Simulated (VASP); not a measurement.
Potential calculation of InGe$_{2}$P (part 1 of 2)

- system: InGe$_{2}$P (interface cell, 8 atoms in the cell)
- method: Kohn-Sham DFT of a periodic cell, LDA, VASP PAW LDA potentials, recommended, no spin polarisation (VASP 6.6.1)

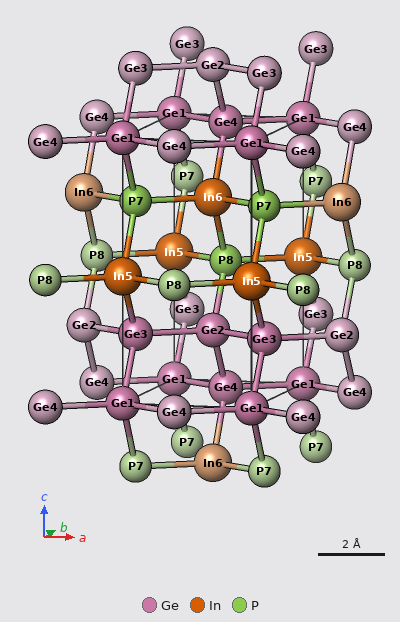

*The structure as given in the input (ball-and-stick view of the cell of the calculation, seen slightly off an axis; neighbours outside the cell are drawn fainter; atoms are numbered from 1 in the order of the input). An atom can appear more than once, as a periodic image.*

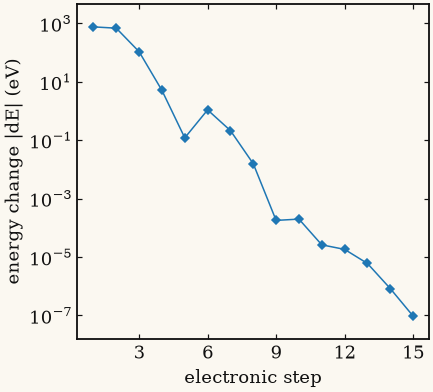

*Convergence of the self-consistent field: energy change |dE| against the electronic step.*

It takes 15 electronic steps. The density is held fixed in the first few steps, and dE rises again when its update begins.

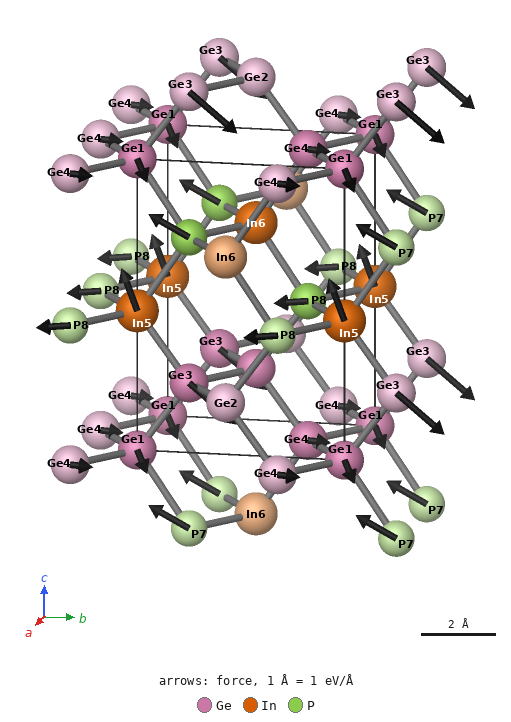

*Forces on the atoms as black arrows (ball-and-stick view of the cell of the calculation, seen slightly off an axis; neighbours outside the cell are drawn fainter; atoms are numbered from 1 in the order of the input).*

The largest act on Ge3 (1.75 eV/Å); P7 (1.29 eV/Å); In5 (1.26 eV/Å); P8 (0.97 eV/Å), among others. 

The input that produced these results follows, with the program's output.

**INCAR**
```
  PREC = Accurate
  ENCUT = 220
  EDIFF = 1E-6
  ISMEAR = 0
  SIGMA = 0.05
  LREAL = F
  LASPH = T
  NELM = 60
  ALGO = Normal
  ISIF = 2
  LWAVE = F
  LCHARG = T
  GGA = CA
  LVHAR = T
  KPAR = 2
```

**KPOINTS**
```
regular mesh
0
Gamma
  3 2 2
```

**POSCAR**
```
InGe2P
1.0
    4.0937264739      0.0000000000      0.0000000000
    0.0000000000      5.7894035000      0.0000000000
    0.0000000000      0.0000000000      8.1916838946
Ge In P
4 2 2
Direct
    0.0000000000      0.0000000000      0.0000000000
    0.5000000000      0.5000000000      0.2391231368
    0.0000000000      0.2500000000      0.2391231368
    0.5000000000      0.7500000000      0.0000000000
    0.0000000000      0.0000000000      0.4782462736
    0.5000000000      0.5000000000      0.7391231368
    0.0000000000      0.2500000000      0.7391231368
    0.5000000000      0.7500000000      0.4782462736
```

Run as:
```bash
cat potpaw_LDA.64/Ge_d/POTCAR potpaw_LDA.64/In_d/POTCAR potpaw_LDA.64/P/POTCAR > POTCAR
mpirun -np 2 vasp_std > vasp.out
```

**OSZICAR**
```
N       E                     dE             d eps       ncg     rms          rms(c)
DAV:   1     0.766092060788E+03    0.76609E+03   -0.28931E+04   986   0.175E+03
DAV:   2     0.753894040856E+02   -0.69070E+03   -0.67205E+03   880   0.547E+02
DAV:   3    -0.324834900527E+02   -0.10787E+03   -0.10597E+03   989   0.164E+02
DAV:   4    -0.375755695728E+02   -0.50921E+01   -0.50609E+01  1032   0.376E+01
DAV:   5    -0.376959263961E+02   -0.12036E+00   -0.12030E+00  1098   0.572E+00    0.107E+01
DAV:   6    -0.366032044116E+02    0.10927E+01   -0.15285E+00  1112   0.137E+01    0.579E+00
DAV:   7    -0.363900707257E+02    0.21313E+00   -0.13519E+00  1066   0.726E+00    0.177E+00
DAV:   8    -0.363745073973E+02    0.15563E-01   -0.15027E-01  1056   0.318E+00    0.997E-01
DAV:   9    -0.363746852145E+02   -0.17782E-03   -0.25825E-02  1041   0.111E+00    0.538E-01
DAV:  10    -0.363748820895E+02   -0.19687E-03   -0.32284E-03  1136   0.988E-01    0.261E-01
DAV:  11    -0.363749079254E+02   -0.25836E-04   -0.76988E-04  1113   0.323E-01    0.361E-02
DAV:  12    -0.363748898882E+02    0.18037E-04   -0.20223E-04  1096   0.156E-01    0.287E-02
DAV:  13    -0.363748958250E+02   -0.59368E-05   -0.67204E-05  1057   0.693E-02    0.979E-03
DAV:  14    -0.363748966430E+02   -0.81792E-06   -0.17087E-05  1000   0.526E-02    0.355E-03
DAV:  15    -0.363748967362E+02   -0.93283E-07   -0.22594E-06   737   0.226E-02
   1 F= -.36374897E+02 E0= -.36372454E+02  d E =-.488547E-02
```

**Parts of OUTCAR**
```
PREC = Accurate
   ENCUT = 220
   EDIFF = 1E-6
   ISMEAR = 0
   LREAL = F
   LASPH = T
   NELM = 60
   ISIF = 2
   GGA = CA

 ion  position               nearest neighbor table
   1  0.000  0.000  0.000-   3 2.44   4 2.51   4 2.51   7 2.58
   2  0.500  0.500  0.239-   8 2.44   4 2.44   3 2.51   3 2.51
   3  0.000  0.250  0.239-   5 2.44   1 2.44   2 2.51   2 2.51
   4  0.500  0.750  0.000-   2 2.44   1 2.51   1 2.51   6 2.58
   5  0.000  0.000  0.478-   3 2.44   8 2.51   8 2.51   7 2.58
   6  0.500  0.500  0.739-   7 2.51   7 2.51   4 2.58   8 2.58
   7  0.000  0.250  0.739-   6 2.51   6 2.51   1 2.58   5 2.58
   8  0.500  0.750  0.478-   2 2.44   5 2.51   5 2.51   6 2.58

  LATTYP: Found a simple orthorhombic cell.
 ALAT       =     4.0937264739
 B/A-ratio  =     1.4142135624
 C/A-ratio  =     2.0010335197

  Lattice vectors:

 A1 = (   4.0937264739,   0.0000000000,   0.0000000000)
 A2 = (   0.0000000000,   5.7894035000,   0.0000000000)
 A3 = (   0.0000000000,   0.0000000000,   8.1916838946)

Analysis of symmetry for initial positions (statically):
=====================================================================
 Subroutine PRICEL returns:
 Original cell was already a primitive cell.

 Routine SETGRP: Setting up the symmetry group for a
 simple orthorhombic supercell.

 Subroutine GETGRP returns: Found  2 space group operations
 (whereof  2 operations were pure point group operations)
 out of a pool of  8 trial point group operations.

The static configuration has the point symmetry C_1h.

Analysis of symmetry for dynamics (positions and initial velocities):
=====================================================================
 Subroutine PRICEL returns:
 Original cell was already a primitive cell.

 Routine SETGRP: Setting up the symmetry group for a
 simple orthorhombic supercell.

 Subroutine GETGRP returns: Found  2 space group operations
 (whereof  2 operations were pure point group operations)
 out of a pool of  8 trial point group operations.

The dynamic configuration has the point symmetry C_1h.

 Subroutine INISYM returns: Found  2 space group operations
 (whereof  2 operations are pure point group operations),
 and found     1 'primitive' translations

----------------------------------------------------------------------------------------

                                     Primitive cell

  volume of cell :     194.1448

  direct lattice vectors                    reciprocal lattice vectors
     4.093726474  0.000000000  0.000000000     0.244276213  0.000000000  0.000000000
     0.000000000  5.789403500  0.000000000     0.000000000  0.172729367  0.000000000
     0.000000000  0.000000000  8.191683895     0.000000000  0.000000000  0.122075023

  length of vectors
     4.093726474  5.789403500  8.191683895     0.244276213  0.172729367  0.122075023

  position of ions in fractional coordinates (direct lattice)
     0.000000000  0.000000000  0.000000000
     0.500000000  0.500000000  0.239123137
     0.000000000  0.250000000  0.239123137
     0.500000000  0.750000000  0.000000000
     0.000000000  0.000000000  0.478246274
     0.500000000  0.500000000  0.739123137
     0.000000000  0.250000000  0.739123137
     0.500000000  0.750000000  0.478246274

  ion indices of the primitive-cell ions
   primitive index   ion index
                 1           1
                 2           2
                 3           3
                 4           4
                 5           5
                 6           6
                 7           7
                 8           8

----------------------------------------------------------------------------------------

 KPOINTS: regular mesh

Automatic generation of k-mesh.
 Grid dimensions read from file:
 generate k-points for:    3    2    2

 Generating k-lattice:

  Cartesian coordinates                     Fractional coordinates (reciprocal lattice)
     0.081425404  0.000000000  0.000000000     0.333333333  0.000000000  0.000000000
     0.000000000  0.086364683  0.000000000     0.000000000  0.500000000  0.000000000
     0.000000000  0.000000000  0.061037512     0.000000000  0.000000000  0.500000000

  Length of vectors
     0.081425404  0.086364683  0.061037512

  Shift w.r.t. Gamma in fractional coordinates (k-lattice)
     0.000000000  0.000000000  0.000000000

 Subroutine IBZKPT returns following result:
 ===========================================

 Found      8 irreducible k-points:

 Following reciprocal coordinates:
            Coordinates               Weight
  0.000000  0.000000  0.000000      1.000000
  0.333333  0.000000  0.000000      2.000000
  0.000000  0.500000  0.000000      1.000000
  0.333333  0.500000  0.000000      2.000000
  0.000000  0.000000  0.500000      1.000000
  0.333333  0.000000  0.500000      2.000000
  0.000000  0.500000  0.500000      1.000000
  0.333333  0.500000  0.500000      2.000000
   k-points           NKPTS =      8   k-points in BZ     NKDIM =      8   number of bands    NBANDS=     55
   number of dos      NEDOS =    301   number of ions     NIONS =      8
   total plane-waves  NPLWV =  22400
   dimension x,y,z NGX =    20 NGY =   28 NGZ =   40
   dimension x,y,z NGXF=    40 NGYF=   56 NGZF=   80
   ions per type =               4   2   2
   NGX,Y,Z   is equivalent  to a cutoff of   8.12,  8.04,  8.12 a.u.
   NGXF,Y,Z  is equivalent  to a cutoff of  16.24, 16.08, 16.24 a.u.
 SYSTEM =  unknown system
   PREC   = accura    normal or accurate (medium, high low for compatibility)
   ISTART =      0    job   : 0-new  1-cont  2-samecut
   ICHARG =      2    charge: 1-file 2-atom 10-const
   ISPIN  =      1    spin polarized calculation?
   LNONCOLLINEAR =      F non collinear calculations
   LSORBIT =      F    spin-orbit coupling
   LASPH  =      T    aspherical Exc in radial PAW
   ENCUT  =  220.0 eV  16.17 Ry    4.02 a.u.   4.95  7.00  9.91*2*pi/ulx,y,z
   NELM   =     60;   NELMIN=  2; NELMDL= -5     # of ELM steps
   EDIFF  = 0.1E-05   stopping-criterion for ELM
   LREAL  =      F    real-space projection
   EDIFFG = 0.1E-04   stopping-criterion for IOM
   NSW    =      0    number of steps for IOM
   IBRION =     -1    ionic relax: 0-MD 1-quasi-New 2-CG
   NFREE  =      0    steps in history (QN), initial steepest desc. (CG)
   ISIF   =      2    stress and relaxation
   ISYM   =      2    0-nonsym 1-usesym 2-fastsym
   POTIM  = 0.5000    time-step for ionic-motion
   TEBEG  =    0.0;   TEEND  =   0.0 temperature during run
   PSTRESS=    0.0 pullay stress
   NELECT =      92.0000    total number of electrons
   NUPDOWN=      -1.0000    fix difference up-down
   EMIN   =  10.00;   EMAX   =-10.00  energy-range for DOS
   EFERMI =   0.00;   METHOD = LEGACY
   ISMEAR =     0;   SIGMA  =   0.05  broadening in eV -4-tet -1-fermi 0-gaus
   EFERMI_NEDOS =   21; number of points for ismear=-14 and -15
   IALGO  =     38    algorithm
   IMIX   =      4    mixing-type and parameters
     AMIX     =   0.40;   BMIX     =  1.00
     AMIX_MAG =   1.60;   BMIX_MAG =  1.00
  volume/ion in A,a.u.               =      24.27       163.77
  Fermi-wavevector in a.u.,A,eV,Ry     =   1.276328  2.411909 22.164056  1.629012
  Thomas-Fermi vector in A             =   2.408990
   LORBIT       =      0    0 simple, 1 ext, 2 COOP (PROOUT), +10 PAW based schemes
   GGA     = CA    functional components
   LHFCALC =     F    Hartree Fock is set to
   AEXX    =    0.0000 exact exchange contribution
   IVDW    =     0    specifies the selected vdW correction
   LEPSILON=     F    determine dielectric tensor
   LRPA    =     F    only Hartree local field effects (RPA)
 non-spin polarized calculation
 Gauss-broadening in eV      SIGMA  =   0.05
  energy-cutoff  :      220.00
  volume of cell :      194.14
 maximum number of plane-waves:      1452
 NGX is ok and might be reduce to    20
   NGX =  9   NGY = 15   NGZ = 19

 number of electron      91.9998934 magnetization

 Free energy of the ion-electron system (eV)
  ---------------------------------------------------
  ext. energy  EPLUGINS =         0.00000000
  ---------------------------------------------------
  free energy    TOTEN  =       -36.37489674 eV

  energy without entropy =      -36.37001126  energy(sigma->0) =      -36.37245400

 E-fermi :   4.9236     XC(G=0):  -9.8587

 val. band max:        4.9012856793   @ k =   0.0000   0.0000   0.0000
 cond. band min:       4.9580471116   @ k =   0.0000   0.5000   0.0000
 fundamental gap:      0.0567614323
 Fermi energy:         4.9236080374

 k-point     1 :       0.0000    0.0000    0.0000
  band No.  band energies     occupation
      1     -20.4719      2.00000
      2     -20.4531      2.00000
      3     -20.4428      2.00000
      4     -20.4396      2.00000
      5     -20.4382      2.00000
      6     -20.4271      2.00000
      7     -20.4043      2.00000
      8     -20.3880      2.00000
      9     -20.3773      2.00000
     10     -20.3577      2.00000
     11     -20.1960      2.00000
     12     -20.1889      2.00000
     13     -20.1609      2.00000
     14     -20.1516      2.00000
     15     -20.1349      2.00000
     16     -20.1343      2.00000
     17     -20.1139      2.00000
     18     -20.0884      2.00000
     19     -20.0860      2.00000
     20     -20.0729      2.00000
     21      -9.9063      2.00000
     22      -9.8488      2.00000
     23      -9.7743      2.00000
     24      -9.7265      2.00000
     25      -9.6808      2.00000
     26      -9.6655      2.00000
     27      -9.6550      2.00000
     28      -9.6412      2.00000
     29      -9.5665      2.00000
     30      -9.5350      2.00000
     31      -7.3858      2.00000
     32      -5.7485      2.00000
     33      -5.6025      2.00000
     34      -4.0902      2.00000
     35      -3.0449      2.00000
     36      -0.9787      2.00000
     37      -0.5530      2.00000
     38       1.3083      2.00000
     39       1.3543      2.00000
     40       2.0574      2.00000
     41       2.1266      2.00000
     42       3.4357      2.00000
     43       3.5077      2.00000
     44       4.6155      2.00000
     45       4.8525      1.95573
     46       4.9013      1.47220
     47       4.9650      0.24205
     48       5.8522      0.00000
     49       6.0311      0.00000
     50       7.0064      0.00000
     51       7.1869      0.00000
     52       7.4509      0.00000
     53       7.6855      0.00000
     54       7.7999      0.00000
     55       9.6246      0.00000

 k-point     2 :       0.3333    0.0000    0.0000
  band No.  band energies     occupation
      1     -20.4782      2.00000
      2     -20.4640      2.00000
      3     -20.4468      2.00000
      4     -20.4367      2.00000
      5     -20.4274      2.00000
      6     -20.4199      2.00000
      7     -20.4122      2.00000
      8     -20.3961      2.00000
      9     -20.3917      2.00000
     10     -20.3791      2.00000
     11     -20.1956      2.00000
     12     -20.1850      2.00000
     13     -20.1649      2.00000
     14     -20.1600      2.00000
     15     -20.1511      2.00000
     16     -20.1262      2.00000
     17     -20.1193      2.00000
     18     -20.0983      2.00000
     19     -20.0909      2.00000
     20     -20.0871      2.00000
     21      -9.9043      2.00000
     22      -9.8637      2.00000
     23      -9.8050      2.00000
     24      -9.7009      2.00000
     25      -9.6712      2.00000
     26      -9.6591      2.00000
     27      -9.6482      2.00000
     28      -9.6416      2.00000
     29      -9.5553      2.00000
     30      -9.5494      2.00000
     31      -6.5863      2.00000
     32      -5.3626      2.00000
     33      -4.8612      2.00000
     34      -3.9361      2.00000
     35      -3.1372      2.00000
     36      -1.8987      2.00000
     37      -0.9915      2.00000
     38       0.6951      2.00000
     39       0.8397      2.00000
     40       1.7590      2.00000
     41       1.8989      2.00000
     42       1.9360      2.00000
     43       2.0766      2.00000
     44       2.6602      2.00000
     45       3.0234      2.00000
     46       4.4012      2.00000
     47       5.8777      0.00000
     48       6.3598      0.00000
     49       6.4514      0.00000
```

(Continued in part 2 of 2.)

The VASP run behind this (8 atoms in its input) took 20 s on 2 MPI ranks of Intel Xeon Platinum 8488C (Sapphire Rapids). The host was shared with other jobs, which can slow a run.

A closer look at the VASP input:

There is a fault in the input of the VASP run above. ENCUT = 220 eV lies below the default cutoff (ENMAX) of the Ge_d potential. An incomplete basis shows most in the stress, where it acts as a false pressure (Pulay stress), and so also in a relaxed cell. The usual choice for stresses is about 1.3 times the largest ENMAX.

So the calculation was run again with this line in the INCAR, and nothing else changed:

```
ENCUT = 410
```

|  | first run | second run |
| --- | --- | --- |
| pressure (GPa) | -34.03 | -1.16 |
| largest force on an atom (eV/Å) | 1.751 | 1.796 |

With the change the pressure rises by 32.87 GPa and the largest force rises by 0.045 eV/Å. As far as this setting goes, the second run's values are the better ones. The other settings and the input cell are as before, and weren't tested.

Both runs used VASP 6.6.1, the later one in a build with local bug fixes that don't change this comparison. The second took 28 s on one core of an Intel Xeon 6975P-C, on a shared host.
